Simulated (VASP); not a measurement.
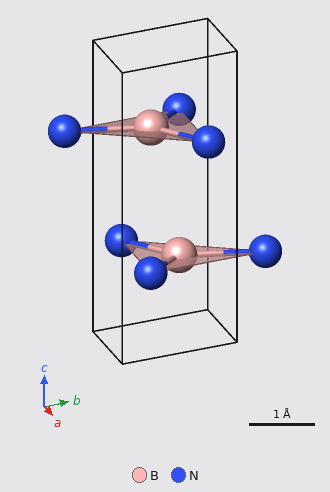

**Figure 1.** The starting structure (polyhedral view of the cell of the calculation, seen slightly off an axis; polyhedra are completed across the faces of the cell).

Run report: BN, geometry relaxation (part 1 of 2)

- system: BN (P6₃/mmc, 4 atoms in the cell)
- method: Kohn-Sham DFT of a periodic cell, PBE with D3(BJ), VASP PAW PBE potentials, recommended, no spin polarisation (VASP 6.6.1)

The structure derives from an entry of the Crystallography Open Database.

**INCAR**
```
PREC = Accurate ; ENCUT = 250
EDIFF = 1E-7 ; ISMEAR = 0
SIGMA = 0.02 ; LREAL = False
LASPH = True ; NELM = 60
ALGO = Normal ; ISIF = 4
LWAVE = False ; LCHARG = False
GGA = PE ; IVDW = 12
IBRION = 2 ; NSW = 80
EDIFFG = -0.002
```

**KPOINTS**
```
regular mesh
0
Gamma
  15 15 6
```

**POSCAR**
```
BN                                      
1.0
    2.3777357916      0.0000000000     -0.0000000000
   -1.1888678958      2.0591795947     -0.0000000000
    0.0000000000     -0.0000000000      4.6612025394
  B               N             
     2     2
Direct
     0.3333333300000021    0.6666666699999979    0.2500000000000000
     0.6666666699999979    0.3333333300000021    0.7500000000000000
     0.3333333300000021    0.6666666699999979    0.7500000000000000
     0.6666666699999979    0.3333333300000021    0.2500000000000000
```

Launch command:
```bash
cat potpaw_PBE.64/B/POTCAR potpaw_PBE.64/N/POTCAR > POTCAR
mpirun -np 1 vasp_std > vasp.out
```

**OSZICAR**
```
N       E                     dE             d eps       ncg     rms          rms(c)
DAV:   1     0.102833200525E+02    0.10283E+02   -0.58338E+03  2780   0.723E+02
DAV:   2    -0.343742215209E+02   -0.44658E+02   -0.41245E+02  3424   0.173E+02
DAV:   3    -0.354553968855E+02   -0.10812E+01   -0.10784E+01  3244   0.253E+01
DAV:   4    -0.354600873681E+02   -0.46905E-02   -0.46899E-02  3052   0.172E+00
DAV:   5    -0.354601248994E+02   -0.37531E-04   -0.37527E-04  3160   0.133E-01    0.128E+01
DAV:   6    -0.330028043838E+02    0.24573E+01   -0.41456E+00  2832   0.169E+01    0.749E+00
DAV:   7    -0.325822932189E+02    0.42051E+00   -0.72399E-01  3084   0.718E+00    0.366E+00
DAV:   8    -0.325432234589E+02    0.39070E-01   -0.96692E-02  2984   0.273E+00    0.290E-01
DAV:   9    -0.325420768342E+02    0.11466E-02   -0.36682E-03  2948   0.538E-01    0.161E-01
DAV:  10    -0.325421963682E+02   -0.11953E-03   -0.26023E-04  3136   0.147E-01    0.166E-02
DAV:  11    -0.325422134344E+02   -0.17066E-04   -0.32206E-05  3064   0.511E-02    0.148E-02
DAV:  12    -0.325422119487E+02    0.14858E-05   -0.67589E-06  3168   0.218E-02    0.193E-03
DAV:  13    -0.325422120212E+02   -0.72508E-07   -0.16518E-07  2628   0.361E-03
   1 F= -.33414396E+02 E0= -.33414396E+02  d E =-.334144E+02
       N       E                     dE             d eps       ncg     rms          rms(c)
DAV:   1    -0.330241497903E+02   -0.48194E+00   -0.27260E+01  2756   0.485E+01    0.361E+00
DAV:   2    -0.327330928154E+02    0.29106E+00   -0.46106E-01  3120   0.606E+00    0.210E+00
DAV:   3    -0.325837422359E+02    0.14935E+00   -0.23419E-01  2972   0.431E+00    0.285E-01
DAV:   4    -0.325837399297E+02    0.23063E-05   -0.47353E-03  2984   0.639E-01    0.145E-01
DAV:   5    -0.325837050323E+02    0.34897E-04   -0.37943E-04  3044   0.174E-01    0.526E-02
DAV:   6    -0.325836784768E+02    0.26556E-04   -0.93224E-05  2896   0.821E-02    0.739E-03
DAV:   7    -0.325836785305E+02   -0.53722E-07   -0.19887E-06  2992   0.134E-02    0.468E-03
DAV:   8    -0.325836789512E+02   -0.42069E-06   -0.18045E-07  2224   0.423E-03    0.127E-03
DAV:   9    -0.325836789839E+02   -0.32669E-07   -0.81381E-08  1512   0.276E-03
   2 F= -.33453495E+02 E0= -.33453495E+02  d E =-.390991E-01
       N       E                     dE             d eps       ncg     rms          rms(c)
DAV:   1    -0.327716737261E+02   -0.18799E+00   -0.59189E+00  2724   0.223E+01    0.169E+00
DAV:   2    -0.326983023268E+02    0.73371E-01   -0.97709E-02  3148   0.275E+00    0.973E-01
DAV:   3    -0.326630006532E+02    0.35302E-01   -0.67398E-02  3020   0.225E+00    0.156E-01
DAV:   4    -0.326628456804E+02    0.15497E-03   -0.14929E-03  2972   0.358E-01    0.652E-02
DAV:   5    -0.326628387603E+02    0.69201E-05   -0.63639E-05  3060   0.738E-02    0.295E-02
DAV:   6    -0.326628311686E+02    0.75917E-05   -0.21615E-05  2920   0.392E-02    0.299E-03
DAV:   7    -0.326628315991E+02   -0.43049E-06   -0.57726E-07  3100   0.694E-03    0.189E-03
DAV:   8    -0.326628316370E+02   -0.37915E-07   -0.55155E-08  1788   0.217E-03
   3 F= -.33534555E+02 E0= -.33534555E+02  d E =-.120159E+00
       N       E                     dE             d eps       ncg     rms          rms(c)
DAV:   1    -0.326629012263E+02   -0.69627E-04   -0.32244E-03  2724   0.521E-01    0.394E-02
DAV:   2    -0.326628619180E+02    0.39308E-04   -0.51397E-05  3132   0.636E-02    0.227E-02
DAV:   3    -0.326628420740E+02    0.19844E-04   -0.34271E-05  3028   0.509E-02    0.344E-03
DAV:   4    -0.326628420402E+02    0.33789E-07   -0.73219E-07  3000   0.798E-03
   4 F= -.33534532E+02 E0= -.33534532E+02  d E =-.120136E+00
       N       E                     dE             d eps       ncg     rms          rms(c)
DAV:   1    -0.326628964426E+02   -0.54369E-04   -0.40697E-03  2716   0.586E-01    0.444E-02
DAV:   2    -0.326628469254E+02    0.49517E-04   -0.65224E-05  3140   0.716E-02    0.256E-02
DAV:   3    -0.326628241868E+02    0.22739E-04   -0.43763E-05  3040   0.575E-02    0.388E-03
DAV:   4    -0.326628241051E+02    0.81743E-07   -0.94026E-07  3004   0.904E-03
   5 F= -.33534552E+02 E0= -.33534552E+02  d E =-.197381E-04
       N       E                     dE             d eps       ncg     rms          rms(c)
DAV:   1    -0.326628507691E+02   -0.26582E-04   -0.42456E-04  2728   0.189E-01    0.145E-02
DAV:   2    -0.326628453964E+02    0.53727E-05   -0.68664E-06  3144   0.232E-02    0.832E-03
DAV:   3    -0.326628424945E+02    0.29019E-05   -0.46353E-06  3020   0.187E-02    0.126E-03
DAV:   4    -0.326628424933E+02    0.11955E-08   -0.95362E-08  1760   0.295E-03
   6 F= -.33534558E+02 E0= -.33534558E+02  d E =-.263190E-04
```

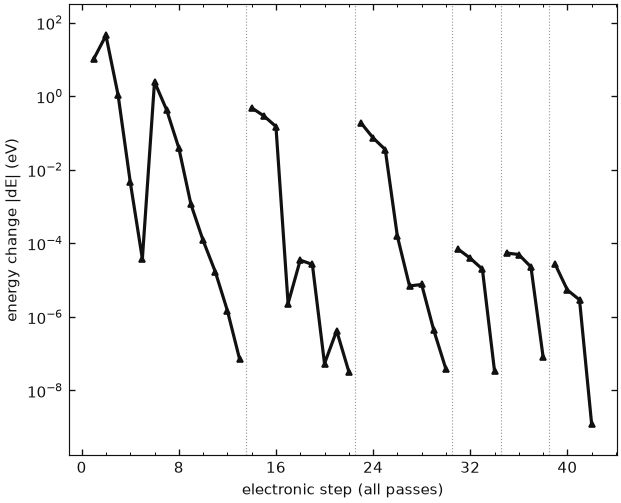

**Figure 2.** Convergence of the self-consistent field: energy change |dE| against the electronic step. Each stretch between dotted lines is the SCF of one geometry step of a relaxation. The 6 ionic steps take 4 to 13 electronic steps each. The density is held fixed in the first few steps, and dE rises again when its update begins.

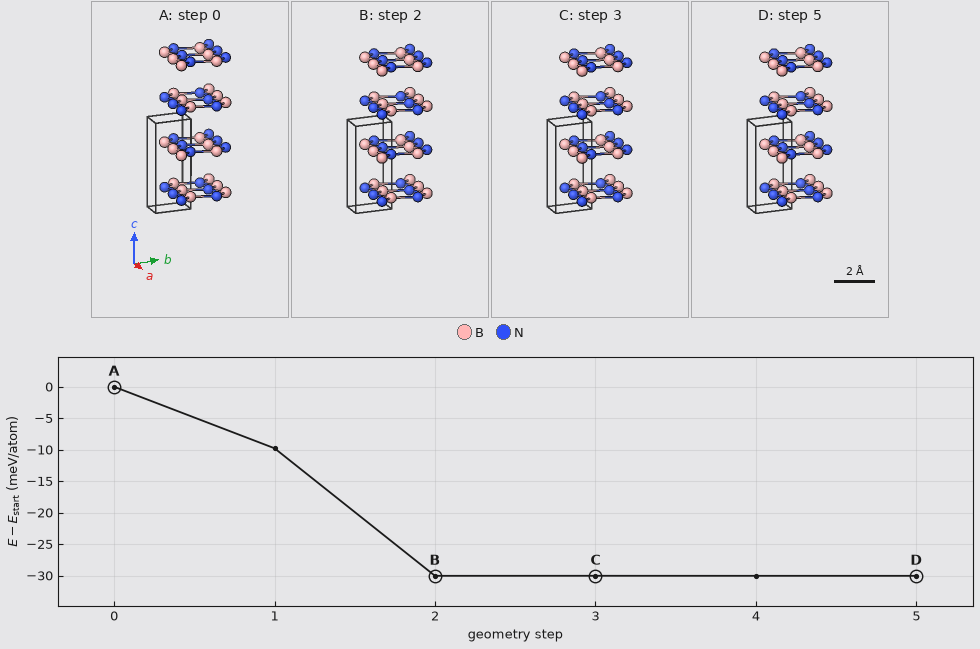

**Figure 3.** Frames of the relaxation (ball-and-stick view of the cell of the calculation, repeated 3 × 2 × 2, seen slightly off an axis) above the curves, on which the letters mark them (steps are counted from 0).

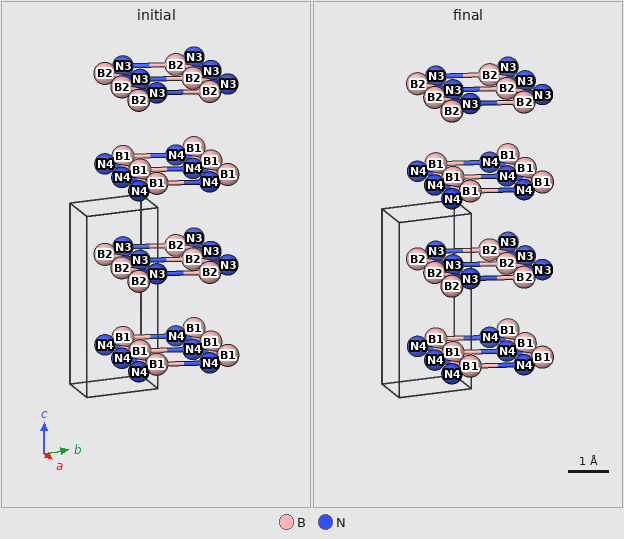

**Figure 4.** Before (left) and after (right) the relaxation, at one scale (ball-and-stick view of the cell of the calculation, repeated 3 × 2 × 2, seen slightly off an axis). The energy falls by 30.0 meV per atom in 5 geometry steps. All forces vanish by symmetry, so only the cell relaxes. No atom moves by more than 0.005 Å relative to the cell. The drawn cell changes at constant volume: a = b 2.378 → 2.417 Å (+1.7 %), c 4.661 → 4.511 Å (−3.2 %). Distances before and after: B1–N4 1.373 → 1.396 Å. The space group stays P6_3/mmc (No. 194). (Atoms are counted from 1 in the order of the input.)

**Parts of OUTCAR**
```
PREC = Accurate
   ENCUT = 250
   EDIFF = 1E-7
   ISMEAR = 0
   LREAL = False
   LASPH = True
   NELM = 60
   ISIF = 4
   GGA = PE
   IVDW = 12
   IBRION = 2
   NSW = 80
   EDIFFG = -0.002
 IVDW          = 12
 VDW_S6        =  1.00000000  s6, scaling of the dipole-dipole dispersion
 VDW_S8        =  0.78750002  s8, scaling of the dipole-quadrupole dispersion
 VDW_A1        =  0.42890000  a1, scaling of the critical radii
 VDW_A2        =  4.44070005  a2, offset of the critical radii
 VDW_RADIUS    = 50.20216178  two-body interaction cutoff (in Angstroms)
 VDW_CNRADIUS  = 21.16708996  CN, coordination number cutoff (in Angstroms)

 ion  position               nearest neighbor table
   1  0.333  0.667  0.250-   4 1.37   4 1.37   4 1.37
   2  0.667  0.333  0.750-   3 1.37   3 1.37   3 1.37
   3  0.333  0.667  0.750-   2 1.37   2 1.37   2 1.37
   4  0.667  0.333  0.250-   1 1.37   1 1.37   1 1.37

  LATTYP: Found a hexagonal cell.
 ALAT       =     2.3777357916
 C/A-ratio  =     1.9603534404

  Lattice vectors:

 A1 = (   2.3777357916,   0.0000000000,   0.0000000000)
 A2 = (  -1.1888678958,   2.0591795947,   0.0000000000)
 A3 = (   0.0000000000,   0.0000000000,   4.6612025394)

Analysis of symmetry for initial positions (statically):
=====================================================================
 Subroutine PRICEL returns:
 Original cell was already a primitive cell.

 Routine SETGRP: Setting up the symmetry group for a
 hexagonal supercell.

 Subroutine GETGRP returns: Found 24 space group operations
 (whereof 12 operations were pure point group operations)
 out of a pool of 24 trial point group operations.

The static configuration has the point symmetry D_3d.
 The point group associated with its full space group is D_6h.

Analysis of symmetry for dynamics (positions and initial velocities):
=====================================================================
 Subroutine PRICEL returns:
 Original cell was already a primitive cell.

 Routine SETGRP: Setting up the symmetry group for a
 hexagonal supercell.

 Subroutine GETGRP returns: Found 24 space group operations
 (whereof 12 operations were pure point group operations)
 out of a pool of 24 trial point group operations.

The dynamic configuration has the point symmetry D_3d.
 The point group associated with its full space group is D_6h.

 Subroutine INISYM returns: Found 24 space group operations
 (whereof 12 operations are pure point group operations),
 and found     1 'primitive' translations

----------------------------------------------------------------------------------------

                                     Primitive cell

  volume of cell :      22.8221

  direct lattice vectors                    reciprocal lattice vectors
     2.377735792  0.000000000  0.000000000     0.420568174  0.242815149  0.000000000
    -1.188867896  2.059179595  0.000000000     0.000000000  0.485630298  0.000000000
     0.000000000  0.000000000  4.661202539     0.000000000  0.000000000  0.214536912

  length of vectors
     2.377735792  2.377735788  4.661202539     0.485630297  0.485630298  0.214536912

  position of ions in fractional coordinates (direct lattice)
     0.333333330  0.666666670  0.250000000
     0.666666670  0.333333330  0.750000000
     0.333333330  0.666666670  0.750000000
     0.666666670  0.333333330  0.250000000

  ion indices of the primitive-cell ions
   primitive index   ion index
                 1           1
                 2           2
                 3           3
                 4           4

----------------------------------------------------------------------------------------

 KPOINTS: regular mesh

Automatic generation of k-mesh.
 Grid dimensions read from file:
 generate k-points for:   15   15    6

 Generating k-lattice:

  Cartesian coordinates                     Fractional coordinates (reciprocal lattice)
     0.028037878  0.016187677  0.000000000     0.066666667 -0.000000000  0.000000000
     0.000000000  0.032375353  0.000000000     0.000000000  0.066666667  0.000000000
     0.000000000  0.000000000  0.035756152     0.000000000  0.000000000  0.166666667

  Length of vectors
     0.032375353  0.032375353  0.035756152

  Shift w.r.t. Gamma in fractional coordinates (k-lattice)
     0.000000000  0.000000000  0.000000000

 Subroutine IBZKPT returns following result:
 ===========================================

 Found    108 irreducible k-points:

 Following reciprocal coordinates:
            Coordinates               Weight
  0.000000  0.000000  0.000000      1.000000
  0.066667 -0.000000  0.000000      6.000000
  0.133333 -0.000000  0.000000      6.000000
  0.200000  0.000000  0.000000      6.000000
  0.266667 -0.000000  0.000000      6.000000
  0.333333  0.000000  0.000000      6.000000
  0.400000 -0.000000  0.000000      6.000000
  0.466667  0.000000  0.000000      6.000000
  0.066667  0.066667  0.000000      6.000000
  0.133333  0.066667  0.000000     12.000000
  0.200000  0.066667  0.000000     12.000000
  0.266667  0.066667  0.000000     12.000000
  0.333333  0.066667  0.000000     12.000000
  0.400000  0.066667  0.000000     12.000000
  0.466667  0.066667  0.000000      6.000000
  0.133333  0.133333  0.000000      6.000000
  0.200000  0.133333  0.000000     12.000000
  0.266667  0.133333  0.000000     12.000000
  0.333333  0.133333  0.000000     12.000000
  0.400000  0.133333  0.000000     12.000000
  0.200000  0.200000  0.000000      6.000000
  0.266667  0.200000  0.000000     12.000000
  0.333333  0.200000  0.000000     12.000000
  0.400000  0.200000  0.000000      6.000000
 [... further k-points ...]
   k-points           NKPTS =    108   k-points in BZ     NKDIM =    108   number of bands    NBANDS=     12
   number of dos      NEDOS =    301   number of ions     NIONS =      4
   total plane-waves  NPLWV =   3456
   dimension x,y,z NGX =    12 NGY =   12 NGZ =   24
   dimension x,y,z NGXF=    24 NGYF=   24 NGZF=   48
   ions per type =               2   2
   NGX,Y,Z   is equivalent  to a cutoff of   8.39,  8.39,  8.56 a.u.
   NGXF,Y,Z  is equivalent  to a cutoff of  16.78, 16.78, 17.12 a.u.
 SYSTEM =  unknown system
   PREC   = accura    normal or accurate (medium, high low for compatibility)
   ISTART =      0    job   : 0-new  1-cont  2-samecut
   ICHARG =      2    charge: 1-file 2-atom 10-const
   ISPIN  =      1    spin polarized calculation?
   LNONCOLLINEAR =      F non collinear calculations
   LSORBIT =      F    spin-orbit coupling
   LASPH  =      T    aspherical Exc in radial PAW
   ENCUT  =  250.0 eV  18.37 Ry    4.29 a.u.   3.07  3.07  6.01*2*pi/ulx,y,z
   NELM   =     60;   NELMIN=  2; NELMDL= -5     # of ELM steps
   EDIFF  = 0.1E-06   stopping-criterion for ELM
   LREAL  =      F    real-space projection
   EDIFFG = -.2E-02   stopping-criterion for IOM
   NSW    =     80    number of steps for IOM
   IBRION =      2    ionic relax: 0-MD 1-quasi-New 2-CG
   NFREE  =      1    steps in history (QN), initial steepest desc. (CG)
   ISIF   =      4    stress and relaxation
   ISYM   =      2    0-nonsym 1-usesym 2-fastsym
   POTIM  = 0.5000    time-step for ionic-motion
   TEBEG  =    0.0;   TEEND  =   0.0 temperature during run
   PSTRESS=    0.0 pullay stress
   NELECT =      16.0000    total number of electrons
   NUPDOWN=      -1.0000    fix difference up-down
   EMIN   =  10.00;   EMAX   =-10.00  energy-range for DOS
   EFERMI =   0.00;   METHOD = LEGACY
   ISMEAR =     0;   SIGMA  =   0.02  broadening in eV -4-tet -1-fermi 0-gaus
   EFERMI_NEDOS =   21; number of points for ismear=-14 and -15
   IALGO  =     38    algorithm
   IMIX   =      4    mixing-type and parameters
     AMIX     =   0.40;   BMIX     =  1.00
     AMIX_MAG =   1.60;   BMIX_MAG =  1.00
  volume/ion in A,a.u.               =       5.71        38.50
  Fermi-wavevector in a.u.,A,eV,Ry     =   1.454330  2.748285 28.777343  2.115075
  Thomas-Fermi vector in A             =   2.571493
   LORBIT       =      0    0 simple, 1 ext, 2 COOP (PROOUT), +10 PAW based schemes
   GGA     = PE    functional components
   LHFCALC =     F    Hartree Fock is set to
   AEXX    =    0.0000 exact exchange contribution
   IVDW    =    12    specifies the selected vdW correction
   LEPSILON=     F    determine dielectric tensor
   LRPA    =     F    only Hartree local field effects (RPA)
 conjugate gradient relaxation of ions
 non-spin polarized calculation
 Gauss-broadening in eV      SIGMA  =   0.02
  energy-cutoff  :      250.00
  volume of cell :       22.82
 maximum number of plane-waves:       219
   NGX =  7   NGY =  7   NGZ = 13

--------------------------------------- Ionic step        1  -------------------------------------------

 number of electron      16.0000057 magnetization

 Free energy of the ion-electron system (eV)
  ---------------------------------------------------
  ext. energy  EPLUGINS =         0.00000000
  ---------------------------------------------------
  free energy    TOTEN  =       -32.54221202 eV

  energy without entropy =      -32.54221202  energy(sigma->0) =      -32.54221202

------------------------ aborting loop because EDIFF is reached ----------------------------------------

 Edisp (eV)   -0.87218

 E8    (eV) :    -0.2588

  FORCE on cell =-STRESS in cart. coord.  units (eV):
  Direction    XX          YY          ZZ          XY          YZ          ZX
  --------------------------------------------------------------------------------------
  -------------------------------------------------------------------------------------
  Total       3.47156     3.47156    -3.99488     0.00000     0.00000     0.00000
  in kB     243.71322   243.71322  -280.45222     0.00000     0.00000     0.00000
  external pressure =       68.99 kB  Pullay stress =        0.00 kB

 VOLUME and BASIS-vectors are now :
 -----------------------------------------------------------------------------
  energy-cutoff  :      250.00
  volume of cell :       22.82
      direct lattice vectors                 reciprocal lattice vectors
     2.377735792  0.000000000  0.000000000     0.420568174  0.242815149  0.000000000
    -1.188867896  2.059179595  0.000000000     0.000000000  0.485630298  0.000000000
     0.000000000  0.000000000  4.661202539     0.000000000  0.000000000  0.214536912
```

The PBE+D3(BJ) cell relaxation behind this (4 atoms in its input) took 23 s (wall time) on one MPI rank of Intel Xeon Platinum 8488C (Sapphire Rapids). The host was shared with other jobs, which can slow a run.

Checking the settings:

There is a fault in the input of the VASP run above. ENCUT = 250 eV lies below the default cutoff (ENMAX) of the N potential. An incomplete basis shows most in the stress, where it acts as a false pressure (Pulay stress), and so also in a relaxed cell. The usual choice for stresses is about 1.3 times the largest ENMAX.

So the calculation was run again with this line in the INCAR, and nothing else changed:

```
ENCUT = 520
```

|  | first run | second run |
| --- | --- | --- |
| volume per atom, which ISIF = 4 holds fixed (Å³) | 5.71 | 5.71 |
| relaxed length of the first cell vector (Å) | 2.417 | 2.428 |
| relaxed length of the third cell vector (Å) | 4.511 | 4.470 |
| gap on the k mesh (eV) | 3.55 | 3.60 |

With the change the third cell vector shrinks by 0.041 Å (0.9 %) and the gap rises by 0.05 eV. As far as this setting goes, the second run's values are the better ones. But the second run ends far from its input cell, whose plane waves it kept, so it should be relaxed again from there. The other settings and the input cell are as before, and weren't tested. The table's cell vectors are those of the input file, which needn't be the axes named or drawn above.

Both runs used VASP 6.6.1, the later one in a build with local bug fixes that don't change this comparison. The second took 56 s on one core of an Intel Xeon 6975P-C, on a shared host.
